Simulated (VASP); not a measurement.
# Geometry relaxation, with input and output: ZrB2 (part 2 of 2)

The same run, continued: ZrB2 (P6/mmm, 3 atoms in the cell); Kohn-Sham DFT of a periodic cell, PBE, VASP PAW PBE potentials, recommended, no spin polarisation (VASP 6.6.1); cutoff 250 eV, 15×15×12 k-mesh, Gaussian smearing of 0.1 eV. The structure derives from an entry of the Crystallography Open Database.

Geometry of the input (Å; fractional positions):
```
3.1564  0.0000  -0.0000
-1.5782  2.7336  -0.0000
0.0000  -0.0000  3.5254
Zr 0.0000  0.0000  0.0000
B  0.3333  0.6667  0.5000
B  0.6667  0.3333  0.5000
```

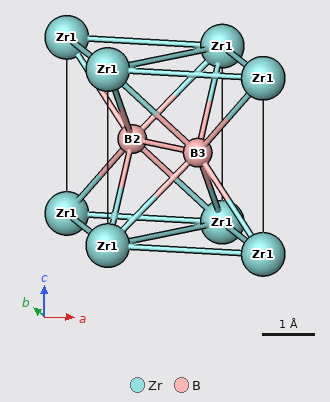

Fig. 1: The geometry at step 1, counting from 0 (ball-and-stick view of the cell of the calculation, seen slightly off an axis; atoms are numbered from 1 in the order of the input).

## Parts of OUTCAR, continued
```
   k-points           NKPTS =    189   k-points in BZ     NKDIM =    189   number of bands    NBANDS=     13
   number of dos      NEDOS =    301   number of ions     NIONS =      3
   total plane-waves  NPLWV =   4608
   dimension x,y,z NGX =    16 NGY =   16 NGZ =   18
   dimension x,y,z NGXF=    32 NGYF=   32 NGZF=   36
   ions per type =               1   2
   NGX,Y,Z   is equivalent  to a cutoff of   8.43,  8.43,  8.49 a.u.
   NGXF,Y,Z  is equivalent  to a cutoff of  16.85, 16.85, 16.98 a.u.
 SYSTEM =  ZrB2
   PREC   = accura    normal or accurate (medium, high low for compatibility)
   ISTART =      0    job   : 0-new  1-cont  2-samecut
   ICHARG =      2    charge: 1-file 2-atom 10-const
   ISPIN  =      1    spin polarized calculation?
   LNONCOLLINEAR =      F non collinear calculations
   LSORBIT =      F    spin-orbit coupling
   LASPH  =      T    aspherical Exc in radial PAW
   ENCUT  =  250.0 eV  18.37 Ry    4.29 a.u.   4.07  4.07  4.55*2*pi/ulx,y,z
   NELM   =     60;   NELMIN=  2; NELMDL= -5     # of ELM steps
   EDIFF  = 0.1E-06   stopping-criterion for ELM
   LREAL  =      F    real-space projection
   EDIFFG = -.2E-02   stopping-criterion for IOM
   NSW    =     80    number of steps for IOM
   IBRION =      2    ionic relax: 0-MD 1-quasi-New 2-CG
   NFREE  =      1    steps in history (QN), initial steepest desc. (CG)
   ISIF   =      3    stress and relaxation
   ISYM   =      2    0-nonsym 1-usesym 2-fastsym
   POTIM  = 0.5000    time-step for ionic-motion
   TEBEG  =    0.0;   TEEND  =   0.0 temperature during run
   PSTRESS=    0.0 pullay stress
   NELECT =      18.0000    total number of electrons
   NUPDOWN=      -1.0000    fix difference up-down
   EMIN   =  10.00;   EMAX   =-10.00  energy-range for DOS
   EFERMI =   0.00;   METHOD = LEGACY
   ISMEAR =     0;   SIGMA  =   0.10  broadening in eV -4-tet -1-fermi 0-gaus
   EFERMI_NEDOS =   21; number of points for ismear=-14 and -15
   IALGO  =     38    algorithm
   IMIX   =      4    mixing-type and parameters
     AMIX     =   0.40;   BMIX     =  1.00
     AMIX_MAG =   1.60;   BMIX_MAG =  1.00
  volume/ion in A,a.u.               =      10.14        68.42
  Fermi-wavevector in a.u.,A,eV,Ry     =   1.374421  2.597280 25.701865  1.889034
  Thomas-Fermi vector in A             =   2.499849
   LORBIT       =      0    0 simple, 1 ext, 2 COOP (PROOUT), +10 PAW based schemes
   GGA     = PE    functional components
   LHFCALC =     F    Hartree Fock is set to
   AEXX    =    0.0000 exact exchange contribution
   IVDW    =     0    specifies the selected vdW correction
   LEPSILON=     F    determine dielectric tensor
   LRPA    =     F    only Hartree local field effects (RPA)
 conjugate gradient relaxation of ions
 non-spin polarized calculation
 Gauss-broadening in eV      SIGMA  =   0.10
  energy-cutoff  :      250.00
  volume of cell :       30.42
 maximum number of plane-waves:       288
   NGX =  9   NGY =  9   NGZ =  9

--------------------------------------- Ionic step        1  -------------------------------------------

 number of electron      18.0000001 magnetization

 Free energy of the ion-electron system (eV)
  ---------------------------------------------------
  ext. energy  EPLUGINS =         0.00000000
  ---------------------------------------------------
  free energy    TOTEN  =       -24.85066742 eV

  energy without entropy =      -24.84957770  energy(sigma->0) =      -24.85012256

------------------------ aborting loop because EDIFF is reached ----------------------------------------

  FORCE on cell =-STRESS in cart. coord.  units (eV):
  Direction    XX          YY          ZZ          XY          YZ          ZX
  --------------------------------------------------------------------------------------
  -------------------------------------------------------------------------------------
  Total       -0.0334274     -0.0334274     -0.0284944      0.0000000     -0.0000000     -0.0000000
  in kB       -1.7606628     -1.7606628     -1.5008329      0.0000000     -0.0000000     -0.0000000
  external PRESSURE =      -1.6740528 kB  Pullay stress =       0.0000000 kB

 VOLUME and BASIS-vectors are now :
 -----------------------------------------------------------------------------
  energy-cutoff  :      250.00
  volume of cell :       30.42
      direct lattice vectors                 reciprocal lattice vectors
     3.156433535  0.000000000  0.000000000     0.316813261  0.182912221  0.000000000
    -1.578216768  2.733551627  0.000000000     0.000000000  0.365824443  0.000000000
     0.000000000  0.000000000  3.525441302     0.000000000  0.000000000  0.283652432

 POSITION                                       TOTAL-FORCE (eV/Angst)
 -----------------------------------------------------------------------------------
      0.00000      0.00000      0.00000        -0.000000      0.000000      0.000000
     -0.00000      1.82237      1.76272         0.000000      0.000000     -0.000000
      1.57822      0.91118      1.76272        -0.000000      0.000000      0.000000
 -----------------------------------------------------------------------------------
    total drift:                               -0.000000      0.000000     -0.000000

  FREE ENERGIE OF THE ION-ELECTRON SYSTEM (eV)
  ---------------------------------------------------
  free  energy   TOTEN  =       -24.8506674221 eV

  energy  without entropy=      -24.8495776954  energy(sigma->0) =      -24.85012256

--------------------------------------- Ionic step        2  -------------------------------------------

 number of electron      18.0000000 magnetization

------------------------ aborting loop because EDIFF is reached ----------------------------------------

  FORCE on cell =-STRESS in cart. coord.  units (eV):
  Direction    XX          YY          ZZ          XY          YZ          ZX
  --------------------------------------------------------------------------------------
  -------------------------------------------------------------------------------------
  Total        0.0482027      0.0482027      0.0401479      0.0000000      0.0000000      0.0000000
  in kB        2.5427919      2.5427919      2.1178858      0.0000000      0.0000000      0.0000000
  external PRESSURE =       2.4011565 kB  Pullay stress =       0.0000000 kB

 VOLUME and BASIS-vectors are now :
 -----------------------------------------------------------------------------
  energy-cutoff  :      250.00
  volume of cell :       30.37
      direct lattice vectors                 reciprocal lattice vectors
     3.154736818  0.000000000 -0.000000000     0.316983653  0.183010597  0.000000000
    -1.577368409  2.732082226  0.000000000     0.000000000  0.366021195  0.000000000
     0.000000000 -0.000000000  3.523825893     0.000000000  0.000000000  0.283782466

 POSITION                                       TOTAL-FORCE (eV/Angst)
 -----------------------------------------------------------------------------------
      3.15474     -0.00000     -0.00000         0.000000      0.000000     -0.000000
     -0.00000      1.82139      1.76191         0.000000     -0.000000     -0.000000
      1.57737      0.91069      1.76191        -0.000000      0.000000      0.000000
 -----------------------------------------------------------------------------------
    total drift:                                0.000000      0.000000     -0.000000

  FREE ENERGIE OF THE ION-ELECTRON SYSTEM (eV)
  ---------------------------------------------------
  free  energy   TOTEN  =       -24.8506579908 eV

  energy  without entropy=      -24.8495699880  energy(sigma->0) =      -24.85011399

--------------------------------------- Ionic step        3  -------------------------------------------

 number of electron      18.0000000 magnetization

 Free energy of the ion-electron system (eV)
  ---------------------------------------------------
  ext. energy  EPLUGINS =         0.00000000
  ---------------------------------------------------
  free energy    TOTEN  =       -24.85067799 eV

  energy without entropy =      -24.84958900  energy(sigma->0) =      -24.85013349

 E-fermi :  10.6633     XC(G=0): -12.4987

 val. band max:       10.6549694602   @ k =   0.4000   0.1333   0.0000
 cond. band min:      10.6848415453   @ k =   0.1333   0.1333   0.2500
 fundamental gap:      0.0298720852
 Fermi energy:        10.6633110003

 k-point     1 :       0.0000    0.0000    0.0000
  band No.  band energies     occupation
      1     -37.8947      2.00000
      2     -16.1196      2.00000
      3     -15.5390      2.00000
      4     -15.5390      2.00000
      5      -2.1279      2.00000
      6       8.0400      2.00000
      7       8.0400      2.00000
      8       8.0595      2.00000
      9       8.3307      2.00000
     10      14.1212      0.00000
     11      14.1212      0.00000
     12      14.8989      0.00000
     13      14.8989      0.00000

 k-point     2 :       0.0667   -0.0000    0.0000
  band No.  band energies     occupation
      1     -37.8890      2.00000
      2     -16.1118      2.00000
      3     -15.5849      2.00000
      4     -15.5489      2.00000
      5      -2.0376      2.00000
      6       7.7772      2.00000
      7       8.0510      2.00000
      8       8.1481      2.00000
      9       8.2309      2.00000
     10      14.0636      0.00000
     11      14.2720      0.00000
     12      14.3063      0.00000
     13      14.5125      0.00000

 k-point     3 :       0.1333    0.0000    0.0000
  band No.  band energies     occupation
      1     -37.8745      2.00000
      2     -16.0896      2.00000
      3     -15.7123      2.00000
      4     -15.5767      2.00000
      5      -1.7736      2.00000
      6       7.0867      2.00000
      7       7.9558      2.00000
      8       8.0440      2.00000
      9       8.3741      2.00000
     10      13.4628      0.00000
     11      13.9052      0.00000
     12      14.1240      0.00000
     13      14.5854      0.00000

 k-point     4 :       0.2000    0.0000    0.0000
  band No.  band energies     occupation
      1     -37.8526      2.00000
      2     -16.0567      2.00000
      3     -15.8952      2.00000
      4     -15.6172      2.00000
      5      -1.3543      2.00000
      6       6.1920      2.00000
      7       7.6226      2.00000
      8       8.0009      2.00000
      9       8.5995      2.00000
     10      12.9083      0.00000
     11      13.6866      0.00000
     12      14.0428      0.00000
     13      14.6457      0.00000

 k-point     5 :       0.2667    0.0000    0.0000
  band No.  band energies     occupation
      1     -37.8274      2.00000
      2     -16.0985      2.00000
      3     -16.0186      2.00000
      4     -15.6633      2.00000
      5      -0.8031      2.00000
      6       5.2274      2.00000
      7       7.2963      2.00000
      8       7.9057      2.00000
      9       8.6204      2.00000
     10      12.9282      0.00000
     11      13.4536      0.00000
     12      14.2200      0.00000
     13      14.2787      0.00000

 [... the levels of 18 k-points are left out ...]

 k-point    24 :       0.4000    0.2000    0.0000
  band No.  band energies     occupation
      1     -37.7630      2.00000
      2     -16.4034      2.00000
      3     -15.9848      2.00000
      4     -15.9208      2.00000
      5       2.2825      2.00000
      6       2.3864      2.00000
      7       5.1170      2.00000
      8       7.2473      2.00000
      9       9.6480      2.00000
     10      10.4317      1.99894
     11      13.4429      0.00000
     12      14.8847      0.00000
     13      17.1209      0.00000

 [... further k-points ...]

------------------------ aborting loop because EDIFF is reached ----------------------------------------

  FORCE on cell =-STRESS in cart. coord.  units (eV):
  Direction    XX          YY          ZZ          XY          YZ          ZX
  --------------------------------------------------------------------------------------
  -------------------------------------------------------------------------------------
  Total        0.0016430      0.0016430      0.0008532      0.0000000      0.0000000      0.0000000
  in kB        0.0865977      0.0865977      0.0449694      0.0000000      0.0000000      0.0000000
  external PRESSURE =       0.0727216 kB  Pullay stress =       0.0000000 kB

 VOLUME and BASIS-vectors are now :
 -----------------------------------------------------------------------------
  energy-cutoff  :      250.00
  volume of cell :       30.40
      direct lattice vectors                 reciprocal lattice vectors
     3.155711564  0.000000000 -0.000000000     0.316885742  0.182954068  0.000000000
    -1.577855782  2.732926381  0.000000000     0.000000000  0.365908137  0.000000000
     0.000000000 -0.000000000  3.524753929     0.000000000  0.000000000  0.283707748

 POSITION                                       TOTAL-FORCE (eV/Angst)
 -----------------------------------------------------------------------------------
     -1.57786      2.73293      0.00000        -0.000000      0.000000     -0.000000
     -0.00000      1.82195      1.76238         0.000000      0.000000     -0.000000
      1.57786      0.91098      1.76238        -0.000000     -0.000000      0.000000
 -----------------------------------------------------------------------------------
    total drift:                               -0.000000      0.000000     -0.000000

  FREE ENERGIE OF THE ION-ELECTRON SYSTEM (eV)
  ---------------------------------------------------
  free  energy   TOTEN  =       -24.8506779857 eV

  energy  without entropy=      -24.8495889950  energy(sigma->0) =      -24.85013349

 reached required accuracy - stopping structural energy minimisation
```

## CONTCAR
```
ZrB2
   1.00000000000000
     3.1557115640508981    0.0000000000000000   -0.0000000000000000
    -1.5778557820254491    2.7329263814708828    0.0000000000000000
     0.0000000000000000   -0.0000000000000000    3.5247539286362879
  Zr              B
     1     2
Direct
     0.0000000000000000    1.0000000000000000    0.0000000000000000
     0.3333333300000021    0.6666666699999979    0.5000000000000000
     0.6666666699999979    0.3333333300000021    0.5000000000000000

  0.00000000E+00  0.00000000E+00  0.00000000E+00
  0.00000000E+00  0.00000000E+00  0.00000000E+00
  0.00000000E+00  0.00000000E+00  0.00000000E+00
```

## Trajectory as extended XYZ (Å, eV, eV/Å), 3 frames, from step=0 to step=2
```
3
Lattice="3.1564 0.0000 0.0000 -1.5782 2.7336 0.0000 0.0000 0.0000 3.5254" Properties=species:S:1:pos:R:3:forces:R:3 step=0 energy=-24.85067
Zr    0.0000    0.0000    0.0000    0.0000   0.0000   0.0000
B     0.0000    1.8224    1.7627    0.0000   0.0000   0.0000
B     1.5782    0.9112    1.7627    0.0000   0.0000   0.0000
3
Lattice="3.1547 0.0000 -0.0000 -1.5774 2.7321 0.0000 0.0000 -0.0000 3.5238" Properties=species:S:1:pos:R:3:forces:R:3 step=1 energy=-24.85066
Zr    3.1547    0.0000    0.0000    0.0000   0.0000   0.0000
B     0.0000    1.8214    1.7619    0.0000   0.0000   0.0000
B     1.5774    0.9107    1.7619    0.0000   0.0000   0.0000
3
Lattice="3.1557 0.0000 -0.0000 -1.5779 2.7329 0.0000 0.0000 -0.0000 3.5248" Properties=species:S:1:pos:R:3:forces:R:3 step=2 energy=-24.85068
Zr   -1.5779    2.7329    0.0000    0.0000   0.0000   0.0000
B     0.0000    1.8220    1.7624    0.0000   0.0000   0.0000
B     1.5779    0.9110    1.7624    0.0000   0.0000   0.0000
```

Time and hardware: the PBE cell relaxation behind this (3 atoms in its input) took 38 s of wall time on one MPI rank of AMD EPYC 7R13 (Zen 3). The command was `mpirun -np 1 vasp_std > vasp.out`. The host was shared with other jobs.

A closer look at the VASP input:

A setting needs another look in the VASP run above. ENCUT = 250 eV lies below the default cutoff (ENMAX) of the B potential. An incomplete basis shows most in the stress, where it acts as a false pressure (Pulay stress), and so also in a relaxed cell. The usual choice for stresses is about 1.3 times the largest ENMAX.

The run was repeated with this line in the INCAR, all else as before:

```
ENCUT = 420
```

|  | first run | second run |
| --- | --- | --- |
| relaxed volume per atom (Å³) | 10.13 | 10.29 |
| relaxed length of the first cell vector (Å) | 3.156 | 3.171 |
| relaxed length of the third cell vector (Å) | 3.525 | 3.544 |

With the change the relaxed volume per atom grows by 0.16 Å³ (1.6 %). As far as this setting goes, the second run's values are the better ones. The other settings and the input cell are as before, and weren't tested.

Both runs used VASP 6.6.1, the later one in a build with local bug fixes that don't change this comparison. The second took 158 s on one core of an Intel Xeon Platinum 8259CL, on a shared host.
